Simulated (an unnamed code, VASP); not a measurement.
**Cross-check of Te2Mo between VASP and the unnamed code**

Aim: how closely do two programs agree when they are given the same cell, functional and k mesh?

Method: plane waves, with VASP 6.6.1 beside it; G0W0 gap at PBE, in the unnamed code.

**1. The starting structure**

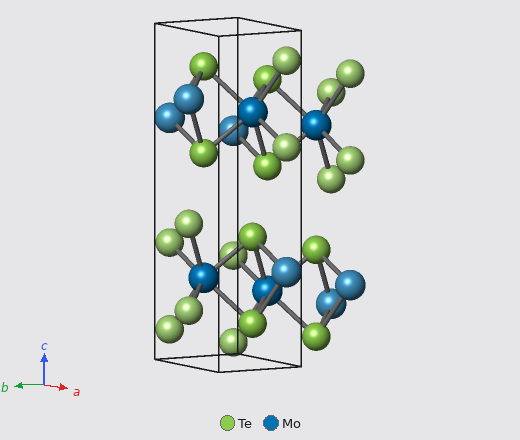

Start, viewed from a free direction; tellurium green, molybdenum blue. 2×1×1 cells are drawn. Some periodic images of atoms are drawn too.

Structure file:

```cif
data_structure
_symmetry_space_group_name_H-M 'P 1'
_symmetry_Int_Tables_number 1
_cell_length_a 3.5182
_cell_length_b 3.5182
_cell_length_c 13.9736
_cell_angle_alpha 90.000
_cell_angle_beta 90.000
_cell_angle_gamma 120.000
_cell_volume 149.79
loop_
_atom_site_label
_atom_site_type_symbol
_atom_site_fract_x
_atom_site_fract_y
_atom_site_fract_z
_atom_site_occupancy
Te1 Te 0.33333 0.66667 0.62100 1
Te2 Te 0.66667 0.33333 0.12100 1
Te3 Te 0.33333 0.66667 0.87900 1
Te4 Te 0.66667 0.33333 0.37900 1
Mo5 Mo 0.33333 0.66667 0.25000 1
Mo6 Mo 0.66667 0.33333 0.75000 1
```

**2. VASP: G0W0 gap, PBE**

Quasiparticle shifts depend on high empty states and on the cores, so they are the hardest test of two PAW sets.

Lines of VASP's logs that name or quote its potential files are left out.

INCAR reads:

```
SYSTEM = Te2Mo
PREC = Accurate
ENCUT = 370
ISMEAR = 0
SIGMA = 0.01
LREAL = .FALSE.
GGA = PE
NBANDS = 448
LASPH = .TRUE.
ALGO = EVGW0
NELMGW = 1
ENCUTGW = 120
NOMEGA = 48
PRECFOCK = Fast
NBANDSGW = 40
LWAVE = .FALSE.
LCHARG = .FALSE.
```

POSCAR reads:

```
Te2Mo
1.0
    3.5182000000      0.0000000000      0.0000000000
   -1.7591000000      3.0468505756      0.0000000000
    0.0000000000      0.0000000000     13.9736000000
Te Mo
4 2
Direct
    0.3333333333      0.6666666667      0.6210000000
    0.6666666667      0.3333333333      0.1210000000
    0.3333333333      0.6666666667      0.8790000000
    0.6666666667      0.3333333333      0.3790000000
    0.3333333333      0.6666666667      0.2500000000
    0.6666666667      0.3333333333      0.7500000000
```

KPOINTS reads:

```
Automatic mesh
0
Gamma
6 6 1
0 0 0
```

The projector-augmented-wave data sets are Te_GW and Mo_sv_GW (PBE family, release 64).

Command:

```
$ mpirun -np 8 vasp_std
```

Numbers of over 12 decimals in the logs are rounded to 6 here.

Log:

```text
[banner, memory and clock lines left out]
running    8 mpi-ranks, on    1 nodes
 distrk:  each k-point on    8 cores,    1 groups
 distr:  one band on    1 cores,    8 groups

 POSCAR found type information on POSCAR TeMo
 POSCAR found :  2 types and       6 ions
|                                                                             |
|           W    W    AA    RRRRR   N    N  II  N    N   GGGG   !!!           |
|           W    W   A  A   R    R  NN   N  II  NN   N  G    G  !!!           |
|           W    W  A    A  R    R  N N  N  II  N N  N  G       !!!           |
|           W WW W  AAAAAA  RRRRR   N  N N  II  N  N N  G  GGG   !            |
|           WW  WW  A    A  R   R   N   NN  II  N   NN  G    G                |
|           W    W  A    A  R    R  N    N  II  N    N   GGGG   !!!           |
|                                                                             |
|     For optimal performance we recommend to set                             |
|       NCORE = 2 up to number-of-cores-per-socket                            |
|     NCORE specifies how many cores store one orbital (NPAR=cpu/NCORE).      |
|     This setting can greatly improve the performance of VASP for DFT.       |
|     The default, NCORE=1 might be grossly inefficient on modern             |
|     multi-core architectures or massively parallel machines. Do your [...]  |
|     Unfortunately you need to use the default for GW and RPA                |
|     calculations (for HF NCORE is supported but not extensively tested      |
|     yet).                                                                   |
|                                                                             |

|                                                                             |
|           W    W    AA    RRRRR   N    N  II  N    N   GGGG   !!!           |
|           W    W   A  A   R    R  NN   N  II  NN   N  G    G  !!!           |
|           W    W  A    A  R    R  N N  N  II  N N  N  G       !!!           |
|           W WW W  AAAAAA  RRRRR   N  N N  II  N  N N  G  GGG   !            |
|           WW  WW  A    A  R   R   N   NN  II  N   NN  G    G                |
|           W    W  A    A  R    R  N    N  II  N    N   GGGG   !!!           |
|                                                                             |
|     The default for ENCUTGWSOFT is different in this version of VASP.       |
|     please manually set ENCUTGWSOFT =120 in the INCAR file.                 |
|                                                                             |

 LDA part: xc-table for (Slater+PW92), standard interpolation
 found WAVECAR, reading the header
 POSCAR, INCAR and KPOINTS ok, starting setup
 FFT: planning ... GRIDC
 FFT: planning ... GRID_SOFT
 FFT: planning ... GRID
 reading WAVECAR
 the WAVECAR file was read successfully
 initial charge from wavefunction

 The Fermi energy was updated, please check that it is located mid-gap
 values below the HOMO (VB) or above the LUMO (CB) will cause erroneous energies
 E-fermi :   8.5375

 calculate exact exchange contribution
 the WAVEDER file was read successfully
|                                                                             |
|           W    W    AA    RRRRR   N    N  II  N    N   GGGG   !!!           |
|           W    W   A  A   R    R  NN   N  II  NN   N  G    G  !!!           |
|           W    W  A    A  R    R  N N  N  II  N N  N  G       !!!           |
|           W WW W  AAAAAA  RRRRR   N  N N  II  N  N N  G  GGG   !            |
|           WW  WW  A    A  R   R   N   NN  II  N   NN  G    G                |
|           W    W  A    A  R    R  N    N  II  N    N   GGGG   !!!           |
|                                                                             |
|     Automatic setting of frequency mesh for GW failed. Frequency mesh       |
|     properly not suitable for determining QP energies. Consider             |
|     increasing number of kpoints.                                           |
|                                                                             |

energies w=
    0.000    0.000    0.896    0.000    1.788    0.000    2.673    0.000
    3.548    0.000    4.411    0.000    5.260    0.000    6.094    0.000
    6.913    0.000    7.717    0.000    8.506    0.000    9.283    0.000
   10.048    0.000   10.804    0.000   11.553    0.000   12.298    0.000
   13.040    0.000   13.784    0.000   14.532    0.000   15.288    0.000
   16.055    0.000   16.837    0.000   17.639    0.000   18.466    0.000
   19.322    0.000   20.215    0.000   21.152    0.000   22.141    0.000
   23.192    0.000   24.317    0.000   25.530    0.000   26.848    0.000
   28.294    0.000   29.892    0.000   31.678    0.000   33.695    0.000
   36.000    0.000   38.667    0.000   41.802    0.000   45.546    0.000
   50.108    0.000   55.797    0.000   63.092    0.000   72.788    0.000
   86.290    0.000  106.347    0.000  139.172    0.000  202.379    0.000
 responsefunction array rank=     472
 LDA part: xc-table for (Slater+PW92), standard interpolation

 allocating   6 responsefunctions rank=   472
 shmem allocating  48 responsefunctions rank=   472
 response function shared by NCSHMEM nodes    1
 Doing            6  frequencies on each core in blocks of           48
NQ=   1    0.0000    0.0000    0.0000,
|.........|.........|.........|.........|.........|.........|.........|.........
 performed       1040000 updates of chi_q(r,r)
 total number of BLAS operations       1604.77 Gflops
NQ=   2    0.1667    0.0000    0.0000,
|.........|.........|.........|.........|.........|.........|.........|.........
 performed       2905000 updates of chi_q(r,r)
 total number of BLAS operations       4586.22 Gflops
NQ=   3    0.3333    0.0000    0.0000,
|.........|.........|.........|.........|.........|.........|.........|.........
 performed       4770000 updates of chi_q(r,r)
 total number of BLAS operations       7527.77 Gflops
NQ=   4    0.5000    0.0000    0.0000,
|.........|.........|.........|.........|.........|.........|.........|.........
 performed       6169000 updates of chi_q(r,r)
 total number of BLAS operations       9714.70 Gflops
NQ=   5    0.1667    0.1667    0.0000,
|.........|.........|.........|.........|.........|.........|.........|.........
 performed       8034000 updates of chi_q(r,r)
 total number of BLAS operations      12616.64 Gflops
NQ=   6    0.3333    0.1667    0.0000,
|.........|.........|.........|.........|.........|.........|.........|.........
 performed      10114000 updates of chi_q(r,r)
 total number of BLAS operations      16031.69 Gflops
NQ=   7    0.3333    0.3333    0.0000,
|.........|.........|.........|.........|.........|.........|.........|.........
 performed      11334000 updates of chi_q(r,r)
 total number of BLAS operations      18142.16 Gflops
 resolving degeneracies of screened two electron integrals

 calculate QP shifts <psi_nk| G(iteration)W_0 |psi_nk>: iteration 1
 entering main loop
```

Hardware: 8 MPI ranks of AMD EPYC 7R43 (Zen 3), shared host.

From OUTCAR (step 2):

```text
ion  position               nearest neighbor table
   1  0.333  0.667  0.621-   6 2.72   6 2.72   6 2.72   3 3.61
   2  0.667  0.333  0.121-   5 2.72   5 2.72   5 2.72   4 3.61
   3  0.333  0.667  0.879-   6 2.72   6 2.72   6 2.72   1 3.61
   4  0.667  0.333  0.379-   5 2.72   5 2.72   5 2.72   2 3.61
   5  0.333  0.667  0.250-   2 2.72   4 2.72   2 2.72   4 2.72   2 2.72   4 2.72
   6  0.667  0.333  0.750-   1 2.72   3 2.72   1 2.72   3 2.72   1 2.72   3 2.72

  LATTYP: Found a hexagonal cell.
 ALAT       =     3.5182000000
 C/A-ratio  =     3.9718037633

 Subroutine GETGRP returns: Found 24 space group operations
 (whereof 12 operations were pure point group operations)

The static configuration has the point symmetry D_3d.
 The point group associated with its full space group is D_6h.

 Found      7 irreducible k-points:

   k-points           NKPTS =      7   k-points in BZ     NKDIM =     36   number of bands    NBANDS=    448

   dimension x,y,z NGX =    24 NGY =   24 NGZ =   90
   dimension x,y,z NGXF=    48 NGYF=   48 NGZF=  180

   ENCUT  =  370.0 eV  27.19 Ry    5.21 a.u.   5.52  5.52 21.92*2*pi/ulx,y,z

   NELECT =      52.0000    total number of electrons

  energy-cutoff  :      370.00
  volume of cell :      149.79
      direct lattice vectors                 reciprocal lattice vectors
     3.518200000  0.000000000  0.000000000     0.284236257  0.164103880  0.000000000
    -1.759100000  3.046850576  0.000000000     0.000000000  0.328207759  0.000000000
     0.000000000  0.000000000 13.973600000     0.000000000  0.000000000  0.071563520

 k-points in reciprocal lattice and weights: Automatic mesh
   0.00000000  0.00000000  0.00000000       0.028
   0.16666667  0.00000000  0.00000000       0.167
   0.33333333  0.00000000  0.00000000       0.167
   0.50000000  0.00000000  0.00000000       0.083
   0.16666667  0.16666667  0.00000000       0.167
   0.33333333  0.16666667  0.00000000       0.333
   0.33333333  0.33333333  0.00000000       0.056

 E-fermi :   8.5375

 QP shifts <psi_nk| G(iteration)W_0 |psi_nk>: iteration 1
 for sc-GW calculations column KS-energies equals QP-energies in previous step
 and V_xc(KS)=  KS-energies - (<T + V_ion + V_H > + <T+V_H+V_ion>^1  + <V_x>^1)
 k-point   1 :       0.0000    0.0000    0.0000
  band No.  KS-energies  QP-energies   sigma(KS)   V_xc(KS)     V^pw_x(r,r')   Z            occupation Imag(sigma)
    ...
     23       7.1036       7.1273     -15.7177     -15.7494     -16.6593       0.7452       2.0000       0.2192
     24       7.1036       7.1273     -15.7177     -15.7494     -16.6593       0.7452       2.0000       0.2192
     25       7.8056       7.3512     -11.8239     -11.2391     -12.8467       0.7771       2.0000       0.2023
     26       8.1273       8.1659     -15.2753     -15.3273     -15.6014       0.7419       2.0000       0.1419
     27      11.0283      11.3055     -12.3893     -12.7504      -8.6068       0.7678       0.0000      -0.3172
     28      11.0283      11.3055     -12.3893     -12.7504      -8.6068       0.7678       0.0000      -0.3172
     29      11.1605      11.4289     -12.2915     -12.6405      -8.4355       0.7691       0.0000      -0.3282
     30      11.1605      11.4289     -12.2915     -12.6405      -8.4355       0.7691       0.0000      -0.3282
    ...

 k-point   2 :       0.1667    0.0000    0.0000
  band No.  KS-energies  QP-energies   sigma(KS)   V_xc(KS)     V^pw_x(r,r')   Z            occupation Imag(sigma)
    ...
     23       6.8946       6.6040     -13.1042     -12.7240     -14.2608       0.7643       2.0000       0.2326
     24       7.1298       7.1187     -14.9024     -14.8875     -15.8012       0.7401       2.0000       0.2305
     25       7.6813       7.6791     -14.9215     -14.9185     -15.5301       0.7433       2.0000       0.1802
     26       7.8507       7.4263     -11.8311     -11.2853     -12.7864       0.7778       2.0000       0.1921
     27       9.9289      10.2588     -13.1199     -13.5555      -9.3428       0.7574       0.0000      -0.3035
     28      10.1940      10.6120     -13.5127     -14.0614      -9.7733       0.7617       0.0000      -0.2819
     29      10.2218      10.5630     -13.5339     -13.9865      -9.6193       0.7539       0.0000      -0.3340
     30      10.4596      10.8572     -13.6127     -14.1360      -9.8161       0.7598       0.0000      -0.2945
    ...

 k-point   3 :       0.3333    0.0000    0.0000
  band No.  KS-energies  QP-energies   sigma(KS)   V_xc(KS)     V^pw_x(r,r')   Z            occupation Imag(sigma)
    ...
     23       6.8308       6.7560     -14.2655     -14.1651     -15.2950       0.7453       2.0000       0.2547
     24       7.0527       6.9914     -14.4464     -14.3641     -15.3858       0.7441       2.0000       0.2344
     25       7.2200       7.0189     -13.6582     -13.3919     -14.7168       0.7554       2.0000       0.2278
     26       7.3648       7.2138     -14.0873     -13.8867     -15.0592       0.7531       2.0000       0.2172
     27       9.2409       9.6753     -14.6342     -15.2220     -10.8562       0.7391       0.0000      -0.2843
     28       9.6185      10.0172     -14.5925     -15.1286     -10.9645       0.7436       0.0000      -0.2834
     29       9.8397      10.2783     -14.8685     -15.4608     -10.8511       0.7406       0.0000      -0.3318
     30       9.8520      10.2357     -14.4468     -14.9607     -10.7435       0.7466       0.0000      -0.2988
    ...

 k-point   4 :       0.5000    0.0000    0.0000
  band No.  KS-energies  QP-energies   sigma(KS)   V_xc(KS)     V^pw_x(r,r')   Z            occupation Imag(sigma)
    ...
     23       7.1099       6.8414     -12.7954     -12.4430     -13.7132       0.7619       2.0000       0.2139
     24       7.1655       7.0337     -13.8656     -13.6902     -14.7328       0.7514       2.0000       0.2160
     25       7.5209       7.1724     -12.2360     -11.7850     -13.1670       0.7728       2.0000       0.1967
     26       7.8088       7.5060     -12.6868     -12.2943     -13.5362       0.7714       2.0000       0.1847
     27       9.3881       9.9601     -16.5703     -17.3582     -12.7875       0.7260       0.0000      -0.2929
     28       9.4468      10.0014     -16.3298     -17.0919     -12.4925       0.7278       0.0000      -0.3001
     29       9.5809      10.1074     -15.6940     -16.4140     -11.5565       0.7312       0.0000      -0.3383
     30       9.9126      10.4610     -16.2191     -16.9720     -11.8764       0.7284       0.0000      -0.3755
    ...

[... 3 further parts left out ...]
```

**Correction: the frequency grid was too coarse**

One thing was left open. The log of VASP's run of step 2 says:

```text
 -----------------------------------------------------------------------------
|                                                                             |
|           W    W    AA    RRRRR   N    N  II  N    N   GGGG   !!!           |
|           W    W   A  A   R    R  NN   N  II  NN   N  G    G  !!!           |
|           W    W  A    A  R    R  N N  N  II  N N  N  G       !!!           |
|           W WW W  AAAAAA  RRRRR   N  N N  II  N  N N  G  GGG   !            |
|           WW  WW  A    A  R   R   N   NN  II  N   NN  G    G                |
|           W    W  A    A  R    R  N    N  II  N    N   GGGG   !!!           |
|                                                                             |
|     Automatic setting of frequency mesh for GW failed. Frequency mesh       |
|     properly not suitable for determining QP energies. Consider             |
|     increasing number of kpoints.                                           |
|                                                                             |
 -----------------------------------------------------------------------------
```

NOMEGA = 48 has to cover frequencies up to 202 eV, and near 10 eV its points are 0.77 eV apart. Its first step, 0.90 eV, is too large beside a starting gap of 0.82 eV. The warning suggests more k points, but the grid itself can be refined on the same mesh. Unless CSHIFT is set, fewer frequencies also mean a wider broadening of the response, and a wide broadening shifts the quasiparticle levels.

The rerun takes more frequencies, sets the end of the grid's dense part (OMEGAMAX), and fixes CSHIFT so that grid and broadening can be tested one at a time. After a fresh ground state and empty bands, the GW step runs with these changes:

```diff
-NOMEGA = 48
+NOMEGA = 384
+MAXMEM = 1400
+OMEGAMAX = 30
+CSHIFT = 0.2
```

MAXMEM only caps each rank's memory. Started by `mpirun -np 16 vasp_std`, it gives these band edges in OUTCAR:

```text
 k-point   1 :       0.0000    0.0000    0.0000
  band No.  KS-energies  QP-energies   sigma(KS)   V_xc(KS)     V^pw_x(r,r')   Z            occupation Imag(sigma)
    ...
     26       8.1273       8.1995     -15.2270     -15.3273     -15.6014       0.7199       2.0000       0.0167
    ...
 k-point   5 :       0.1667    0.1667    0.0000
  band No.  KS-energies  QP-energies   sigma(KS)   V_xc(KS)     V^pw_x(r,r')   Z            occupation Imag(sigma)
    ...
     27       8.9477       9.1730     -13.5014     -13.8101     -10.0100       0.7297       0.0000      -0.0404
```

One finer run alone wouldn't show convergence, so it is part of a series:

| run | NOMEGA | OMEGAMAX (eV) | CSHIFT (eV) | spacing near 10 eV (eV) | grid warning | gap (eV) |
| --- | --- | --- | --- | --- | --- | --- |
| first run | 48 | default | default | 0.77 | yes | 1.106 |
| the same again | 48 | default | default | 0.77 | yes | 1.106 |
| test | 192 | 30 | 0.4 | 0.30 | no | 0.986 |
| test | 192 | 30 | 0.2 | 0.30 | no | 0.973 |
| rerun | 384 | 30 | 0.2 | 0.15 | no | 0.973 |

Doubling the grid from 192 to 384 points moves the gap by 1 meV, and the warning is gone. Halving the broadening from 0.4 to 0.2 eV moves it by 14 meV. That leaves about 0.02 eV of doubt from the frequency integration. Differences are taken before rounding. The first run was on 8 MPI ranks of AMD EPYC 7R43 (Zen 3), shared host. The new runs used another build of VASP 6.6.1, on 16 MPI ranks of AMD EPYC (Zen 4) in a virtual machine, shared host.

The quasiparticle gap on this mesh is 0.97 eV, not 1.11 eV: the first grid put it 0.13 eV (14 %) too high. The smallest direct gap goes from 1.44 to 1.31 eV. Any other number that rests on VASP's first quasiparticle levels is still that of the coarse grid. Convergence in the bands, the response cutoff and the k mesh is a separate matter, which this test doesn't settle.

(Continued in part 2 of 2.)

[Lines on the potential files, build, host, timing and source positions are cut from VASP's logs without a mark.]

[Logs are printed without paths, hosts, clocks, repeated set-up lines and the standing remarks that a program may print on its own settings, such as how far it seeks lower states.]

[Hosts, paths, dates, database ids (printed as entryN), source tags and the programs' standing remarks are cut or masked in the printed files.]
